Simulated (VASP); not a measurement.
## WC: geometry relaxation (part 2 of 3)

The same run, continued: WC (P-6m2, 2 atoms in the cell); Kohn-Sham DFT of a periodic cell, PBE, VASP PAW PBE potentials, recommended, no spin polarisation (VASP 6.6.1); cutoff 350 eV, 18×18×14 k-mesh, Gaussian smearing of 0.1 eV. The structure derives from an entry of the Crystallography Open Database.

Geometry of the input (Å; fractional positions):
```
2.9065  0.0000  0.0000
-1.4532  2.5171  0.0000
0.0000  0.0000  2.8366
W  0.0000  0.0000  0.0000
C  0.6667  0.3333  0.5000
```

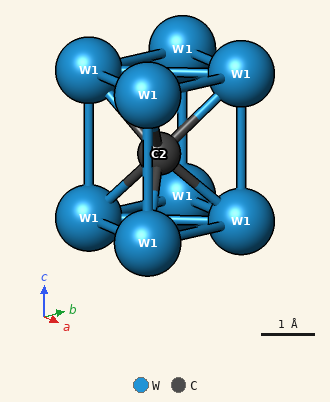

Fig. 1: The input geometry (ball-and-stick view of the cell of the calculation, seen slightly off an axis; atoms are numbered from 1 in the order of the input). An atom can appear more than once, as a periodic image.

Parts of OUTCAR, continued:
```
 -----------------------------------------------------------------------------------
      0.00000      0.00000      0.00000         0.000000     -0.000000      0.000000
      1.45325      0.83903      1.41830        -0.000000      0.000000      0.000000
 -----------------------------------------------------------------------------------
    total drift:                               -0.000003      0.000002      0.000000

  FREE ENERGIE OF THE ION-ELECTRON SYSTEM (eV)
  ---------------------------------------------------
  free  energy   TOTEN  =       -22.4483412354 eV

  energy  without entropy=      -22.4470092309  energy(sigma->0) =      -22.44767523

--------------------------------------- Ionic step        2  -------------------------------------------

 number of electron      17.9999989 magnetization

------------------------ aborting loop because EDIFF is reached ----------------------------------------

  FORCE on cell =-STRESS in cart. coord.  units (eV):
  Direction    XX          YY          ZZ          XY          YZ          ZX
  --------------------------------------------------------------------------------------
  -------------------------------------------------------------------------------------
  Total       -1.0499891     -1.0499891     -1.2772273      0.0000000      0.0000000     -0.0000000
  in kB      -78.7821968    -78.7821970    -95.8322086      0.0000000      0.0000000     -0.0000000
  external PRESSURE =     -84.4655341 kB  Pullay stress =       0.0000000 kB

 VOLUME and BASIS-vectors are now :
 -----------------------------------------------------------------------------
  energy-cutoff  :      350.00
  volume of cell :       21.35
      direct lattice vectors                 reciprocal lattice vectors
     2.934303319  0.000000000  0.000000000     0.340796397  0.196758891  0.000000000
    -1.467151659  2.541181221 -0.000000000     0.000000000  0.393517783  0.000000000
     0.000000000 -0.000000000  2.863694193     0.000000000  0.000000000  0.349199297

 POSITION                                       TOTAL-FORCE (eV/Angst)
 -----------------------------------------------------------------------------------
     -1.46715      2.54118     -0.00000         0.000000     -0.000000      0.000000
      1.46715      0.84706      1.43185        -0.000000      0.000000      0.000000
 -----------------------------------------------------------------------------------
    total drift:                               -0.000004      0.000002      0.000000

  FREE ENERGIE OF THE ION-ELECTRON SYSTEM (eV)
  ---------------------------------------------------
  free  energy   TOTEN  =       -22.4376952143 eV

  energy  without entropy=      -22.4362727028  energy(sigma->0) =      -22.43698396

--------------------------------------- Ionic step        3  -------------------------------------------

 number of electron      17.9999992 magnetization

------------------------ aborting loop because EDIFF is reached ----------------------------------------

  FORCE on cell =-STRESS in cart. coord.  units (eV):
  Direction    XX          YY          ZZ          XY          YZ          ZX
  --------------------------------------------------------------------------------------
  -------------------------------------------------------------------------------------
  Total        0.0168284      0.0168284     -0.0430061      0.0000000      0.0000000      0.0000000
  in kB        1.2897463      1.2897463     -3.2960375      0.0000000      0.0000000      0.0000000
  external PRESSURE =      -0.2388483 kB  Pullay stress =       0.0000000 kB

 VOLUME and BASIS-vectors are now :
 -----------------------------------------------------------------------------
  energy-cutoff  :      350.00
  volume of cell :       20.90
      direct lattice vectors                 reciprocal lattice vectors
     2.913604871  0.000000000  0.000000000     0.343217438  0.198156680  0.000000000
    -1.456802436  2.523255839 -0.000000000     0.000000000  0.396313360  0.000000000
     0.000000000 -0.000000000  2.843523661     0.000000000  0.000000000  0.351676342

 POSITION                                       TOTAL-FORCE (eV/Angst)
 -----------------------------------------------------------------------------------
      0.00000     -0.00000      0.00000         0.000000      0.000000      0.000000
      1.45680      0.84109      1.42176         0.000000     -0.000000     -0.000000
 -----------------------------------------------------------------------------------
    total drift:                               -0.000003      0.000002      0.000000

  FREE ENERGIE OF THE ION-ELECTRON SYSTEM (eV)
  ---------------------------------------------------
  free  energy   TOTEN  =       -22.4497753375 eV

  energy  without entropy=      -22.4484161696  energy(sigma->0) =      -22.44909575

--------------------------------------- Ionic step        4  -------------------------------------------

 number of electron      17.9999992 magnetization

------------------------ aborting loop because EDIFF is reached ----------------------------------------

  FORCE on cell =-STRESS in cart. coord.  units (eV):
  Direction    XX          YY          ZZ          XY          YZ          ZX
  --------------------------------------------------------------------------------------
  -------------------------------------------------------------------------------------
  Total        0.0237322      0.0237322     -0.0347933      0.0000000      0.0000000      0.0000000
  in kB        1.8191289      1.8191289     -2.6669868      0.0000000      0.0000000      0.0000000
  external PRESSURE =       0.3237570 kB  Pullay stress =       0.0000000 kB

 VOLUME and BASIS-vectors are now :
 -----------------------------------------------------------------------------
  energy-cutoff  :      350.00
  volume of cell :       20.90
      direct lattice vectors                 reciprocal lattice vectors
     2.913462774  0.000000000  0.000000000     0.343234178  0.198166345  0.000000000
    -1.456731387  2.523132779 -0.000000000     0.000000000  0.396332689  0.000000000
     0.000000000 -0.000000000  2.843385188     0.000000000  0.000000000  0.351693469

 POSITION                                       TOTAL-FORCE (eV/Angst)
 -----------------------------------------------------------------------------------
      0.00000      0.00000      0.00000        -0.000000     -0.000000      0.000000
      1.45673      0.84104      1.42169         0.000000      0.000000      0.000000
 -----------------------------------------------------------------------------------
    total drift:                               -0.000003      0.000002      0.000000

  FREE ENERGIE OF THE ION-ELECTRON SYSTEM (eV)
  ---------------------------------------------------
  free  energy   TOTEN  =       -22.4497750411 eV

  energy  without entropy=      -22.4484163834  energy(sigma->0) =      -22.44909571

--------------------------------------- Ionic step        5  -------------------------------------------

 number of electron      17.9999992 magnetization

------------------------ aborting loop because EDIFF is reached ----------------------------------------

  FORCE on cell =-STRESS in cart. coord.  units (eV):
  Direction    XX          YY          ZZ          XY          YZ          ZX
  --------------------------------------------------------------------------------------
  -------------------------------------------------------------------------------------
  Total       -0.0139742     -0.0139742      0.0448770     -0.0000000      0.0000000     -0.0000000
  in kB       -1.0710239     -1.0710239      3.4395124     -0.0000000      0.0000000     -0.0000000
  external PRESSURE =       0.4324882 kB  Pullay stress =       0.0000000 kB

 VOLUME and BASIS-vectors are now :
 -----------------------------------------------------------------------------
  energy-cutoff  :      350.00
  volume of cell :       20.90
      direct lattice vectors                 reciprocal lattice vectors
     2.914744417  0.000000000  0.000000000     0.343083254  0.198079209 -0.000000000
    -1.457372208  2.524242714 -0.000000000    -0.000000000  0.396158418 -0.000000000
     0.000000000  0.000000000  2.841223920    -0.000000000  0.000000000  0.351960996

 POSITION                                       TOTAL-FORCE (eV/Angst)
 -----------------------------------------------------------------------------------
      0.00000      0.00000      0.00000         0.000000      0.000000     -0.000000
      1.45737      0.84141      1.42061        -0.000000     -0.000000      0.000000
 -----------------------------------------------------------------------------------
    total drift:                               -0.000003      0.000002      0.000000

  FREE ENERGIE OF THE ION-ELECTRON SYSTEM (eV)
  ---------------------------------------------------
  free  energy   TOTEN  =       -22.4497757350 eV

  energy  without entropy=      -22.4484097247  energy(sigma->0) =      -22.44909273

--------------------------------------- Ionic step        6  -------------------------------------------

 number of electron      17.9999992 magnetization

------------------------ aborting loop because EDIFF is reached ----------------------------------------

  FORCE on cell =-STRESS in cart. coord.  units (eV):
  Direction    XX          YY          ZZ          XY          YZ          ZX
  --------------------------------------------------------------------------------------
  -------------------------------------------------------------------------------------
  Total        0.0063432      0.0063432      0.0067878      0.0000000      0.0000000     -0.0000000
  in kB        0.4861949      0.4861949      0.5202668      0.0000000      0.0000000     -0.0000000
  external PRESSURE =       0.4975522 kB  Pullay stress =       0.0000000 kB

 VOLUME and BASIS-vectors are now :
 -----------------------------------------------------------------------------
  energy-cutoff  :      350.00
  volume of cell :       20.90
      direct lattice vectors                 reciprocal lattice vectors
     2.914109889  0.000000000  0.000000000     0.343157958  0.198122339 -0.000000000
    -1.457054945  2.523693197 -0.000000000    -0.000000000  0.396244679 -0.000000000
     0.000000000  0.000000000  2.842293940    -0.000000000  0.000000000  0.351828495

 POSITION                                       TOTAL-FORCE (eV/Angst)
 -----------------------------------------------------------------------------------
      0.00000      0.00000      0.00000         0.000000     -0.000000     -0.000000
      1.45705      0.84123      1.42115        -0.000000      0.000000      0.000000
 -----------------------------------------------------------------------------------
    total drift:                               -0.000003      0.000002      0.000000

  FREE ENERGIE OF THE ION-ELECTRON SYSTEM (eV)
  ---------------------------------------------------
  free  energy   TOTEN  =       -22.4497870396 eV

  energy  without entropy=      -22.4484248723  energy(sigma->0) =      -22.44910596

--------------------------------------- Ionic step        7  -------------------------------------------

 number of electron      17.9999992 magnetization

------------------------ aborting loop because EDIFF is reached ----------------------------------------

  FORCE on cell =-STRESS in cart. coord.  units (eV):
  Direction    XX          YY          ZZ          XY          YZ          ZX
  --------------------------------------------------------------------------------------
  -------------------------------------------------------------------------------------
  Total       -0.0137067     -0.0137067     -0.0140486      0.0000000      0.0000000      0.0000000
  in kB       -1.0502055     -1.0502055     -1.0764004      0.0000000      0.0000000      0.0000000
  external PRESSURE =      -1.0589371 kB  Pullay stress =       0.0000000 kB

 VOLUME and BASIS-vectors are now :
 -----------------------------------------------------------------------------
  energy-cutoff  :      350.00
  volume of cell :       20.91
      direct lattice vectors                 reciprocal lattice vectors
     2.914481857  0.000000000 -0.000000000     0.343114162  0.198097053 -0.000000000
    -1.457240928  2.524015331 -0.000000000    -0.000000000  0.396194107 -0.000000000
    -0.000000000  0.000000000  2.842599033     0.000000000  0.000000000  0.351790734

 POSITION                                       TOTAL-FORCE (eV/Angst)
 -----------------------------------------------------------------------------------
     -1.45724      2.52402      2.84260         0.000000      0.000000      0.000000
      1.45724      0.84134      1.42130        -0.000000     -0.000000     -0.000000
 -----------------------------------------------------------------------------------
    total drift:                               -0.000003      0.000002      0.000000

  FREE ENERGIE OF THE ION-ELECTRON SYSTEM (eV)
  ---------------------------------------------------
  free  energy   TOTEN  =       -22.4497853116 eV

  energy  without entropy=      -22.4484216503  energy(sigma->0) =      -22.44910348

--------------------------------------- Ionic step        8  -------------------------------------------

 number of electron      17.9999992 magnetization

 Free energy of the ion-electron system (eV)
  ---------------------------------------------------
  ext. energy  EPLUGINS =         0.00000000
  ---------------------------------------------------
  free energy    TOTEN  =       -22.44978708 eV

  energy without entropy =      -22.44842434  energy(sigma->0) =      -22.44910571

 E-fermi :  10.9682     XC(G=0): -13.7598

 val. band max:       10.9639987646   @ k =   0.4444   0.0000   0.5000
 cond. band min:      10.9839418219   @ k =   0.4444   0.0556   0.4286
 fundamental gap:      0.0199430573
 Fermi energy:        10.9682066950

 k-point     1 :       0.0000    0.0000    0.0000
  band No.  band energies     occupation
      1     -63.0391      2.00000
      2     -27.0185      2.00000
      3     -26.9226      2.00000
      4     -26.9226      2.00000
      5      -3.4332      2.00000
      6       6.7081      2.00000
      7       7.6697      2.00000
      8       7.6697      2.00000
      9      11.0738      0.13521
     10      14.1809      0.00000
     11      14.1809      0.00000
     12      16.5774      0.00000
     13      16.5774      0.00000

 k-point     2 :       0.0556    0.0000    0.0000
  band No.  band energies     occupation
      1     -63.0374      2.00000
      2     -27.0153      2.00000
      3     -26.9478      2.00000
      4     -26.9284      2.00000
      5      -3.3525      2.00000
      6       6.7384      2.00000
      7       7.5494      2.00000
      8       7.7451      2.00000
      9      10.8186      1.96560
     10      14.1516      0.00000
     11      14.4641      0.00000
     12      16.4008      0.00000
     13      16.5191      0.00000

 k-point     3 :       0.1111    0.0000    0.0000
  band No.  band energies     occupation
      1     -63.0325      2.00000
      2     -27.0198      2.00000
      3     -27.0060      2.00000
      4     -26.9447      2.00000
      5      -3.1168      2.00000
      6       6.7068      2.00000
      7       7.3515      2.00000
      8       7.9648      2.00000
      9      10.2454      2.00000
     10      14.0684      0.00000
     11      15.1089      0.00000
     12      15.9448      0.00000
     13      16.3580      0.00000

 k-point     4 :       0.1667    0.0000    0.0000
  band No.  band energies     occupation
      1     -63.0249      2.00000
      2     -27.1287      2.00000
      3     -26.9917      2.00000
      4     -26.9697      2.00000
      5      -2.7442      2.00000
      6       6.3294      2.00000
      7       7.4404      2.00000
      8       8.3137      2.00000
      9       9.5993      2.00000
     10      13.9443      0.00000
     11      15.3709      0.00000
     12      15.8532      0.00000
     13      16.1401      0.00000

 k-point     5 :       0.2222    0.0000    0.0000
  band No.  band energies     occupation
      1     -63.0158      2.00000
      2     -27.2599      2.00000
      3     -27.0001      2.00000
      4     -26.9742      2.00000
      5      -2.2640      2.00000
      6       5.7764      2.00000
      7       7.6699      2.00000
      8       8.7584      2.00000
      9       8.9759      2.00000
     10      13.7967      0.00000
     11      14.8333      0.00000
     12      15.9103      0.00000
     13      16.5387      0.00000

 [... the levels of 18 k-points are left out ...]

 k-point    24 :       0.3889    0.1111    0.0000
  band No.  band energies     occupation
      1     -62.9830      2.00000
      2     -27.6636      2.00000
      3     -27.1613      2.00000
      4     -26.9106      2.00000
      5      -0.0908      2.00000
      6       4.1371      2.00000
      7       7.3992      2.00000
      8       7.5004      2.00000
      9      10.4820      2.00000
     10      12.7927      0.00000
     11      14.5081      0.00000
     12      15.7371      0.00000
     13      18.4650      0.00000

 [... further k-points ...]

------------------------ aborting loop because EDIFF is reached ----------------------------------------

  FORCE on cell =-STRESS in cart. coord.  units (eV):
  Direction    XX          YY          ZZ          XY          YZ          ZX
  --------------------------------------------------------------------------------------
  -------------------------------------------------------------------------------------
  Total       -0.0028880     -0.0028880     -0.0025259      0.0000000      0.0000000      0.0000000
  in kB       -0.2213320     -0.2213320     -0.1935791      0.0000000      0.0000000      0.0000000
  external PRESSURE =      -0.2120810 kB  Pullay stress =       0.0000000 kB

 VOLUME and BASIS-vectors are now :
 -----------------------------------------------------------------------------
  energy-cutoff  :      350.00
  volume of cell :       20.91
      direct lattice vectors                 reciprocal lattice vectors
     2.914228632  0.000000000  0.000000000     0.343143976  0.198114267 -0.000000000
    -1.457114316  2.523796032 -0.000000000    -0.000000000  0.396228533 -0.000000000
     0.000000000  0.000000000  2.842391335    -0.000000000  0.000000000  0.351816440

 POSITION                                       TOTAL-FORCE (eV/Angst)
 -----------------------------------------------------------------------------------
      0.00000      0.00000      0.00000         0.000000     -0.000000      0.000000
      1.45711      0.84127      1.42120        -0.000000      0.000000     -0.000000
 -----------------------------------------------------------------------------------
    total drift:                               -0.000003      0.000002      0.000000

  FREE ENERGIE OF THE ION-ELECTRON SYSTEM (eV)
  ---------------------------------------------------
  free  energy   TOTEN  =       -22.4497870823 eV

  energy  without entropy=      -22.4484243366  energy(sigma->0) =      -22.44910571

 reached required accuracy - stopping structural energy minimisation
```

CONTCAR:
```
WC
   1.00000000000000
     2.9142286318147090    0.0000000000000000    0.0000000000000000
    -1.4571143159073545    2.5237960315191668   -0.0000000000000000
     0.0000000000000000    0.0000000000000000    2.8423913348081329
  W               C
     1     1
Direct
     0.0000000000000000    0.0000000000000000    0.0000000000000000
     0.6666666699999979    0.3333333300000021    0.5000000000000000

  0.00000000E+00  0.00000000E+00  0.00000000E+00
  0.00000000E+00  0.00000000E+00  0.00000000E+00
```

(Continued in part 3 of 3.)

The PBE cell relaxation behind this (2 atoms in its input) needed 92 s (wall time) on one MPI rank of Intel Xeon Platinum 8488C (Sapphire Rapids). Launch command: `mpirun -np 1 vasp_std > vasp.out`. The host was shared with other jobs.

Refining the calculation:

There is a fault in the input of the VASP run above. ENCUT = 350 eV lies below the default cutoff (ENMAX) of the C potential. An incomplete basis shows most in the stress, where it acts as a false pressure (Pulay stress), and so also in a relaxed cell. The usual choice for stresses is about 1.3 times the largest ENMAX.

The run was repeated with this line in the INCAR, and nothing else changed:

```
ENCUT = 520
```

|  | first run | second run |
| --- | --- | --- |
| relaxed volume per atom (Å³) | 10.45 | 10.55 |

With the change the relaxed volume per atom grows by 0.10 Å³ (1.0 %). As far as this setting goes, the second run's values are the better ones. The other settings and the input cell are as before, and weren't tested.

Both runs used VASP 6.6.1, the later one in a build with local bug fixes that don't change this comparison. The second took 211 s on one core of an Intel Xeon Platinum 8375C, on a shared host.
